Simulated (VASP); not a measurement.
**Geometry relaxation, with input and output: La2O3 (part 4 of 4)**

La2O3 (P-3m1, 5 atoms in the cell); Kohn-Sham DFT of a periodic cell, PBE, VASP PAW PBE potentials, recommended, no spin polarisation (VASP 6.6.1); cutoff 230 eV, 8×8×6 k-mesh, Gaussian smearing of 0.02 eV. The structure was built on a prototype by a generator; it need not be a known phase.

Geometry of the input (Å; fractional positions):
```
3.9200  0.0000  0.0000
-1.9600  3.3948  0.0000
0.0000  0.0000  6.1000
La 0.3333  0.6667  0.2450
La 0.6667  0.3333  0.7550
O  0.0000  0.0000  0.0000
O  0.3333  0.6667  0.6450
O  0.6667  0.3333  0.3550
```

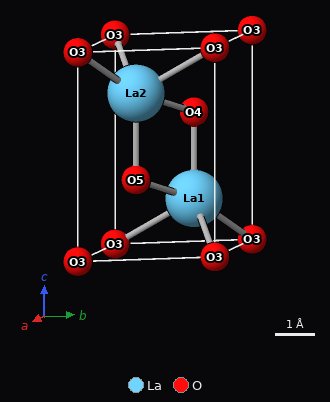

Figure 1. The geometry at step 8, counting from 0 (ball-and-stick view of the cell of the calculation, seen slightly off an axis; atoms are numbered from 1 in the order of the input).

Parts of OUTCAR, continued:
```
 -----------------------------------------------------------------------------------
     -0.00000      2.11595      1.24802        -0.000000     -0.000000      0.009320
      1.83247      1.05798      4.17621         0.000000      0.000000     -0.009320
      0.00000     -0.00000      0.00000         0.000000     -0.000000      0.000000
     -0.00000      2.11595      3.52129        -0.000000      0.000000     -0.000896
      1.83247      1.05798      1.90293         0.000000     -0.000000      0.000896
 -----------------------------------------------------------------------------------
    total drift:                               -0.000000      0.000000     -0.000000

  FREE ENERGIE OF THE ION-ELECTRON SYSTEM (eV)
  ---------------------------------------------------
  free  energy   TOTEN  =       -47.5523065582 eV

  energy  without entropy=      -47.5523065582  energy(sigma->0) =      -47.55230656

--------------------------------------- Ionic step       17  -------------------------------------------

 number of electron      39.9999994 magnetization

 Free energy of the ion-electron system (eV)
  ---------------------------------------------------
  ext. energy  EPLUGINS =         0.00000000
  ---------------------------------------------------
  free energy    TOTEN  =       -47.55232278 eV

  energy without entropy =      -47.55232278  energy(sigma->0) =      -47.55232278

 E-fermi :   9.1704     XC(G=0): -11.8335

 val. band max:        9.0718354772   @ k =   0.2500   0.2500   0.5000
 cond. band min:      13.0254438473   @ k =   0.3750   0.2500   0.0000
 fundamental gap:      3.9536083701
 Fermi energy:         9.1704406677

 k-point     1 :       0.0000    0.0000    0.0000
  band No.  band energies     occupation
      1     -20.6019      2.00000
      2     -19.7147      2.00000
      3      -9.4658      2.00000
      4      -7.6437      2.00000
      5      -7.0896      2.00000
      6      -3.8359      2.00000
      7      -3.8359      2.00000
      8      -3.2317      2.00000
      9      -3.2317      2.00000
     10      -2.8095      2.00000
     11      -2.6573      2.00000
     12       5.1866      2.00000
     13       5.1866      2.00000
     14       6.1691      2.00000
     15       6.1691      2.00000
     16       6.3976      2.00000
     17       6.3980      2.00000
     18       8.1423      2.00000
     19       8.1423      2.00000
     20       8.3729      2.00000
     21      13.3425      0.00000
     22      13.3425      0.00000
     23      14.0958      0.00000
     24      15.3013      0.00000

 k-point     2 :       0.1250   -0.0000    0.0000
  band No.  band energies     occupation
      1     -20.5265      2.00000
      2     -19.6904      2.00000
      3      -9.3796      2.00000
      4      -8.0208      2.00000
      5      -7.5023      2.00000
      6      -4.0014      2.00000
      7      -3.6346      2.00000
      8      -3.2428      2.00000
      9      -3.2401      2.00000
     10      -2.9180      2.00000
     11      -2.4174      2.00000
     12       5.3990      2.00000
     13       5.5727      2.00000
     14       5.7685      2.00000
     15       6.3285      2.00000
     16       6.4720      2.00000
     17       7.1268      2.00000
     18       7.8953      2.00000
     19       8.2267      2.00000
     20       8.3172      2.00000
     21      13.4843      0.00000
     22      13.5608      0.00000
     23      14.1939      0.00000
     24      15.3115      0.00000

 k-point     3 :       0.2500   -0.0000    0.0000
  band No.  band energies     occupation
      1     -20.3259      2.00000
      2     -19.6422      2.00000
      3      -9.2638      2.00000
      4      -8.8325      2.00000
      5      -8.0986      2.00000
      6      -4.3268      2.00000
      7      -4.1391      2.00000
      8      -3.3185      2.00000
      9      -3.2341      2.00000
     10      -2.7090      2.00000
     11      -1.7738      2.00000
     12       5.6714      2.00000
     13       5.6937      2.00000
     14       6.3999      2.00000
     15       6.8066      2.00000
     16       6.8819      2.00000
     17       7.2466      2.00000
     18       7.7569      2.00000
     19       8.4387      2.00000
     20       8.4733      2.00000
     21      13.5098      0.00000
     22      14.0921      0.00000
     23      14.1575      0.00000
     24      15.3876      0.00000

 k-point     4 :       0.3750   -0.0000    0.0000
  band No.  band energies     occupation
      1     -20.0788      2.00000
      2     -19.6273      2.00000
      3      -9.5544      2.00000
      4      -9.4069      2.00000
      5      -8.0980      2.00000
      6      -4.9326      2.00000
      7      -4.5940      2.00000
      8      -3.4863      2.00000
      9      -3.4255      2.00000
     10      -2.0070      2.00000
     11      -1.4510      2.00000
     12       5.7952      2.00000
     13       6.1417      2.00000
     14       6.5026      2.00000
     15       7.2220      2.00000
     16       7.6000      2.00000
     17       7.6438      2.00000
     18       8.2103      2.00000
     19       8.5432      2.00000
     20       8.7237      2.00000
     21      13.1961      0.00000
     22      14.2364      0.00000
     23      14.7046      0.00000
     24      15.2541      0.00000

 k-point     5 :       0.5000   -0.0000    0.0000
  band No.  band energies     occupation
      1     -19.9411      2.00000
      2     -19.6522      2.00000
      3      -9.8395      2.00000
      4      -9.5505      2.00000
      5      -7.9408      2.00000
      6      -5.3132      2.00000
      7      -4.6949      2.00000
      8      -3.5931      2.00000
      9      -3.4742      2.00000
     10      -1.6031      2.00000
     11      -1.5054      2.00000
     12       5.7759      2.00000
     13       6.3661      2.00000
     14       6.4535      2.00000
     15       7.2468      2.00000
     16       7.9891      2.00000
     17       8.0635      2.00000
     18       8.1612      2.00000
     19       8.6847      2.00000
     20       8.6953      2.00000
     21      13.0318      0.00000
     22      14.3218      0.00000
     23      15.0447      0.00000
     24      15.0680      0.00000

 [... the levels of 18 k-points are left out ...]

 k-point    24 :       0.2500    0.2500    0.1667
  band No.  band energies     occupation
      1     -19.9322      2.00000
      2     -19.6600      2.00000
      3      -9.6398      2.00000
      4      -9.5406      2.00000
      5      -8.4622      2.00000
      6      -4.9630      2.00000
      7      -4.2411      2.00000
      8      -3.9909      2.00000
      9      -3.3653      2.00000
     10      -2.0178      2.00000
     11      -1.1256      2.00000
     12       6.0825      2.00000
     13       6.6412      2.00000
     14       6.7130      2.00000
     15       7.0331      2.00000
     16       7.0994      2.00000
     17       7.7981      2.00000
     18       8.2094      2.00000
     19       8.5127      2.00000
     20       8.8567      2.00000
     21      13.3105      0.00000
     22      14.0998      0.00000
     23      14.7157      0.00000
     24      15.0473      0.00000

 [... further k-points ...]

------------------------ aborting loop because EDIFF is reached ----------------------------------------

  FORCE on cell =-STRESS in cart. coord.  units (eV):
  Direction    XX          YY          ZZ          XY          YZ          ZX
  --------------------------------------------------------------------------------------
  -------------------------------------------------------------------------------------
  Total        0.0016084      0.0016084     -0.0078380      0.0000000     -0.0000000      0.0000000
  in kB        0.0408586      0.0408586     -0.1991059      0.0000000     -0.0000000      0.0000000
  external PRESSURE =      -0.0391296 kB  Pullay stress =       0.0000000 kB

 VOLUME and BASIS-vectors are now :
 -----------------------------------------------------------------------------
  energy-cutoff  :      230.00
  volume of cell :       63.07
      direct lattice vectors                 reciprocal lattice vectors
     3.664423141 -0.000000000  0.000000000     0.272894249  0.157555568  0.000000000
    -1.832211570  3.173483528  0.000000000     0.000000000  0.315111136  0.000000000
    -0.000000000 -0.000000000  5.423630541    -0.000000000 -0.000000000  0.184378341

 POSITION                                       TOTAL-FORCE (eV/Angst)
 -----------------------------------------------------------------------------------
     -0.00000      2.11566      1.24806        -0.000000      0.000000     -0.001042
      1.83221      1.05783      4.17557         0.000000     -0.000000      0.001042
     -0.00000     -0.00000      5.42363         0.000000     -0.000000      0.000000
     -0.00000      2.11566      3.52091         0.000000      0.000000     -0.002161
      1.83221      1.05783      1.90273        -0.000000     -0.000000      0.002161
 -----------------------------------------------------------------------------------
    total drift:                                0.000000      0.000000     -0.000000

  FREE ENERGIE OF THE ION-ELECTRON SYSTEM (eV)
  ---------------------------------------------------
  free  energy   TOTEN  =       -47.5523227818 eV

  energy  without entropy=      -47.5523227818  energy(sigma->0) =      -47.55232278

 reached required accuracy - stopping structural energy minimisation
```

CONTCAR:
```
La2O3
   1.00000000000000
     3.6644231406576679   -0.0000000000000000    0.0000000000000000
    -1.8322115703288340    3.1734835277569857    0.0000000000000000
    -0.0000000000000000   -0.0000000000000000    5.4236305412221597
  La              O
     2     3
Direct
     0.3333333300000021    0.6666666699999979    0.2301156109376860
     0.6666666699999979    0.3333333300000021    0.7698843890623143
     0.0000000000000000    0.0000000000000000    1.0000000000000000
     0.3333333300000021    0.6666666699999979    0.6491786371402587
     0.6666666699999979    0.3333333300000021    0.3508213628597416

  0.00000000E+00  0.00000000E+00  0.00000000E+00
  0.00000000E+00  0.00000000E+00  0.00000000E+00
  0.00000000E+00  0.00000000E+00  0.00000000E+00
  0.00000000E+00  0.00000000E+00  0.00000000E+00
  0.00000000E+00  0.00000000E+00  0.00000000E+00
```

Trajectory as extended XYZ (Å, eV, eV/Å), 17 frames, from step=0 to step=16:
```
5
Lattice="3.9200 0.0000 0.0000 -1.9600 3.3948 0.0000 0.0000 0.0000 6.1000" Properties=species:S:1:pos:R:3:forces:R:3 step=0 energy=-42.55779
La    0.0000    2.2632    1.4945    0.0000   0.0000   0.1651
La    1.9600    1.1316    4.6055    0.0000   0.0000  -0.1651
O     0.0000    0.0000    0.0000    0.0000   0.0000   0.0000
O     0.0000    2.2632    3.9345    0.0000   0.0000   0.0700
O     1.9600    1.1316    2.1655    0.0000   0.0000  -0.0700
5
Lattice="2.4354 0.0000 0.0000 -1.2177 2.1091 0.0000 -0.0000 0.0000 3.8006" Properties=species:S:1:pos:R:3:forces:R:3 step=1 energy=115.90295
La    0.0000    1.4061    0.9361    0.0000   0.0000 -48.0298
La    1.2177    0.7030    2.8645    0.0000   0.0000  48.0298
O     2.4354    0.0000    3.8006    0.0000   0.0000   0.0000
O     0.0000    1.4061    2.4535    0.0000   0.0000  -8.0840
O     1.2177    0.7030    1.3471    0.0000   0.0000   8.0840
5
Lattice="3.7543 0.0000 0.0000 -1.8772 3.2513 0.0000 -0.0000 0.0000 5.8434" Properties=species:S:1:pos:R:3:forces:R:3 step=2 energy=-46.30802
La    0.0000    2.1676    1.4284    0.0000   0.0000  -0.8551
La    1.8772    1.0838    4.4150    0.0000   0.0000   0.8551
O     0.0000    0.0000    0.0000    0.0000   0.0000   0.0000
O     0.0000    2.1676    3.7676    0.0000   0.0000  -0.1078
O     1.8772    1.0838    2.0758    0.0000   0.0000   0.1078
5
Lattice="3.6828 0.0000 0.0000 -1.8414 3.1894 0.0000 -0.0000 0.0000 5.7326" Properties=species:S:1:pos:R:3:forces:R:3 step=3 energy=-47.09318
La    0.0000    2.1263    1.4017    0.0000   0.0000  -1.4943
La    1.8414    1.0631    4.3309    0.0000   0.0000   1.4943
O     3.6828    0.0000    5.7326    0.0000   0.0000   0.0000
O     0.0000    2.1263    3.6963    0.0000   0.0000  -0.2172
O     1.8414    1.0631    2.0363    0.0000   0.0000   0.2172
5
Lattice="3.6210 0.0000 0.0000 -1.8105 3.1359 0.0000 -0.0000 0.0000 5.6370" Properties=species:S:1:pos:R:3:forces:R:3 step=4 energy=-47.30874
La    0.0000    2.0906    1.3786    0.0000   0.0000  -2.1335
La    1.8105    1.0453    4.2583    0.0000   0.0000   2.1335
O     0.0000    0.0000    0.0000    0.0000   0.0000   0.0000
O     0.0000    2.0906    3.6348    0.0000   0.0000  -0.3210
O     1.8105    1.0453    2.0022    0.0000   0.0000   0.3210
5
Lattice="3.6270 0.0000 0.0000 -1.8135 3.1411 0.0000 -0.0000 0.0000 5.6462" Properties=species:S:1:pos:R:3:forces:R:3 step=5 energy=-47.30770
La    0.0000    2.0941    1.3808    0.0000   0.0000  -2.0676
La    1.8135    1.0470    4.2654    0.0000   0.0000   2.0676
O     0.0000    0.0000    0.0000    0.0000   0.0000   0.0000
O     0.0000    2.0941    3.6408    0.0000   0.0000  -0.3106
O     1.8135    1.0470    2.0055    0.0000   0.0000   0.3106
5
Lattice="3.6601 0.0000 0.0000 -1.8301 3.1698 0.0000 -0.0000 -0.0000 5.4654" Properties=species:S:1:pos:R:3:forces:R:3 step=6 energy=-47.53348
La    0.0000    2.1132    1.2555    0.0000   0.0000   0.2629
La    1.8301    1.0566    4.2098    0.0000   0.0000  -0.2629
O     3.6601    0.0000    5.4654    0.0000   0.0000   0.0000
O     0.0000    2.1132    3.5120    0.0000   0.0000   0.4350
O     1.8301    1.0566    1.9534    0.0000   0.0000  -0.4350
5
Lattice="3.6577 0.0000 0.0000 -1.8288 3.1676 0.0000 -0.0000 -0.0000 5.4789" Properties=species:S:1:pos:R:3:forces:R:3 step=7 energy=-47.53474
La    0.0000    2.1118    1.2649    0.0000   0.0000   0.0905
La    1.8288    1.0559    4.2140    0.0000   0.0000  -0.0905
O     0.0000    0.0000    0.0000    0.0000   0.0000   0.0000
O     0.0000    2.1118    3.5216    0.0000   0.0000   0.3803
O     1.8288    1.0559    1.9573    0.0000   0.0000  -0.3803
5
Lattice="3.6381 0.0000 0.0000 -1.8191 3.1507 0.0000 -0.0000 -0.0000 5.4148" Properties=species:S:1:pos:R:3:forces:R:3 step=8 energy=-47.52290
La    0.0000    2.1005    1.2489    0.0000   0.0000  -0.1897
La    1.8191    1.0502    4.1659    0.0000   0.0000   0.1897
O     1.8191    3.1507    5.4149    0.0000   0.0000   0.0000
O     0.0000    2.1005    3.4947    0.0000   0.0000   0.1979
O     1.8191    1.0502    1.9201    0.0000   0.0000  -0.1979
5
Lattice="3.6505 0.0000 0.0000 -1.8252 3.1614 0.0000 -0.0000 -0.0000 5.4553" Properties=species:S:1:pos:R:3:forces:R:3 step=9 energy=-47.54079
La    0.0000    2.1076    1.2590    0.0000   0.0000  -0.0124
La    1.8252    1.0538    4.1963    0.0000   0.0000   0.0124
O     0.0000    0.0000    0.0000    0.0000   0.0000   0.0000
O     0.0000    2.1076    3.5116    0.0000   0.0000   0.3147
O     1.8252    1.0538    1.9437    0.0000   0.0000  -0.3147
5
Lattice="3.6600 0.0000 0.0000 -1.8300 3.1697 0.0000 -0.0000 -0.0000 5.4335" Properties=species:S:1:pos:R:3:forces:R:3 step=10 energy=-47.55032
La    0.0000    2.1131    1.2530    0.0000   0.0000  -0.0568
La    1.8300    1.0566    4.1805    0.0000   0.0000   0.0568
O    -1.8300    3.1697    5.4335    0.0000   0.0000   0.0000
O     0.0000    2.1131    3.5145    0.0000   0.0000   0.1427
O     1.8300    1.0566    1.9190    0.0000   0.0000  -0.1427
5
Lattice="3.6660 -0.0000 0.0000 -1.8330 3.1749 0.0000 -0.0000 -0.0000 5.4199" Properties=species:S:1:pos:R:3:forces:R:3 step=11 energy=-47.55195
La    0.0000    2.1166    1.2493    0.0000   0.0000  -0.0827
La    1.8330    1.0583    4.1706    0.0000   0.0000   0.0827
O     0.0000    0.0000    0.0000    0.0000   0.0000   0.0000
O     0.0000    2.1166    3.5164    0.0000   0.0000   0.0394
O     1.8330    1.0583    1.9035    0.0000   0.0000  -0.0394
5
Lattice="3.6631 -0.0000 0.0000 -1.8315 3.1723 0.0000 -0.0000 -0.0000 5.4257" Properties=species:S:1:pos:R:3:forces:R:3 step=12 energy=-47.55215
La    0.0000    2.1149    1.2473    0.0000   0.0000   0.0451
La    1.8315    1.0574    4.1784    0.0000   0.0000  -0.0451
O    -1.8315    3.1723    5.4257    0.0000   0.0000   0.0000
O     0.0000    2.1149    3.5236    0.0000   0.0000  -0.0292
O     1.8315    1.0574    1.9021    0.0000   0.0000   0.0292
5
Lattice="3.6643 -0.0000 0.0000 -1.8321 3.1734 0.0000 -0.0000 -0.0000 5.4233" Properties=species:S:1:pos:R:3:forces:R:3 step=13 energy=-47.55232
La    0.0000    2.1156    1.2481    0.0000   0.0000  -0.0066
La    1.8321    1.0578    4.1752    0.0000   0.0000   0.0066
O     0.0000    0.0000    0.0000    0.0000   0.0000   0.0000
O     0.0000    2.1156    3.5207    0.0000   0.0000  -0.0020
O     1.8321    1.0578    1.9027    0.0000   0.0000   0.0020
5
Lattice="3.6642 -0.0000 0.0000 -1.8321 3.1733 0.0000 -0.0000 -0.0000 5.4234" Properties=species:S:1:pos:R:3:forces:R:3 step=14 energy=-47.55232
La    0.0000    2.1155    1.2481    0.0000   0.0000  -0.0045
La    1.8321    1.0578    4.1753    0.0000   0.0000   0.0045
O    -1.8321    3.1733    5.4234    0.0000   0.0000   0.0000
O     0.0000    2.1155    3.5208    0.0000   0.0000  -0.0024
O     1.8321    1.0578    1.9026    0.0000   0.0000   0.0024
5
Lattice="3.6649 -0.0000 0.0000 -1.8325 3.1739 0.0000 -0.0000 -0.0000 5.4242" Properties=species:S:1:pos:R:3:forces:R:3 step=15 energy=-47.55231
La    0.0000    2.1160    1.2480    0.0000   0.0000   0.0093
La    1.8325    1.0580    4.1762    0.0000   0.0000  -0.0093
O     0.0000    0.0000    0.0000    0.0000   0.0000   0.0000
O     0.0000    2.1160    3.5213    0.0000   0.0000  -0.0009
O     1.8325    1.0580    1.9029    0.0000   0.0000   0.0009
5
Lattice="3.6644 -0.0000 0.0000 -1.8322 3.1735 0.0000 -0.0000 -0.0000 5.4236" Properties=species:S:1:pos:R:3:forces:R:3 step=16 energy=-47.55232
La    0.0000    2.1157    1.2481    0.0000   0.0000  -0.0010
La    1.8322    1.0578    4.1756    0.0000   0.0000   0.0010
O     0.0000    0.0000    5.4236    0.0000   0.0000   0.0000
O     0.0000    2.1157    3.5209    0.0000   0.0000  -0.0022
O     1.8322    1.0578    1.9027    0.0000   0.0000   0.0022
```

Summary:

```tsv
quantity	value
outcome	converged
space group (tolerance 0.01 Å)	P-3m1 (164)
electrons treated	40
free energy	−47.5523 eV
Fermi energy	9.170 eV
gap on the k-point mesh	3.95 eV
pressure	0.00 GPa
final volume	63.07 Å³
largest force (length of the vector) at the end	0.002 eV/Å
final cell	a = 3.664 Å, b = 3.664 Å, c = 5.424 Å, α = 90.00°, β = 90.00°, γ = 120.00°
hardware	2 threads of Intel Xeon @ 2.90GHz (Ice Lake), 64 GiB of memory available, shared host
wall time	7.6 min (CPU time 15 min)
peak memory	0.15 GiB
```

Remarks:

The volume changed by more than 5 % on the plane waves of the start, so the result carries a basis error; a second relaxation from the end is advised.

A second look at the settings:

A setting needs another look in the VASP run above. ENCUT = 230 eV lies below the default cutoff (ENMAX) of the O potential. An incomplete basis shows most in the stress, where it acts as a false pressure (Pulay stress), and so also in a relaxed cell. The usual choice for stresses is about 1.3 times the largest ENMAX.

So the calculation was run again with this line in the INCAR, all else as before:

```
ENCUT = 520
```

|  | first run | second run |
| --- | --- | --- |
| relaxed volume per atom (Å³) | 12.61 | 16.60 |
| relaxed length of the first cell vector (Å) | 3.664 | 3.937 |
| relaxed length of the third cell vector (Å) | 5.424 | 6.181 |
| gap on the k mesh (eV) | 3.95 | 3.85 |

With the change the relaxed volume per atom grows by 3.99 Å³ (32 %) and the gap falls by 0.10 eV. As far as this setting goes, the second run's values are the better ones. The other settings and the input cell are as before, and weren't tested.

Both runs used VASP 6.6.1, the later one in a build with local bug fixes that don't change this comparison. The second took 6.2 min on one core of an Intel Xeon 6975P-C, on a shared host.

Command line:

```sh
cat potpaw_PBE.64/La/POTCAR potpaw_PBE.64/O/POTCAR > POTCAR
mpirun -np 2 vasp_std > vasp.out
```
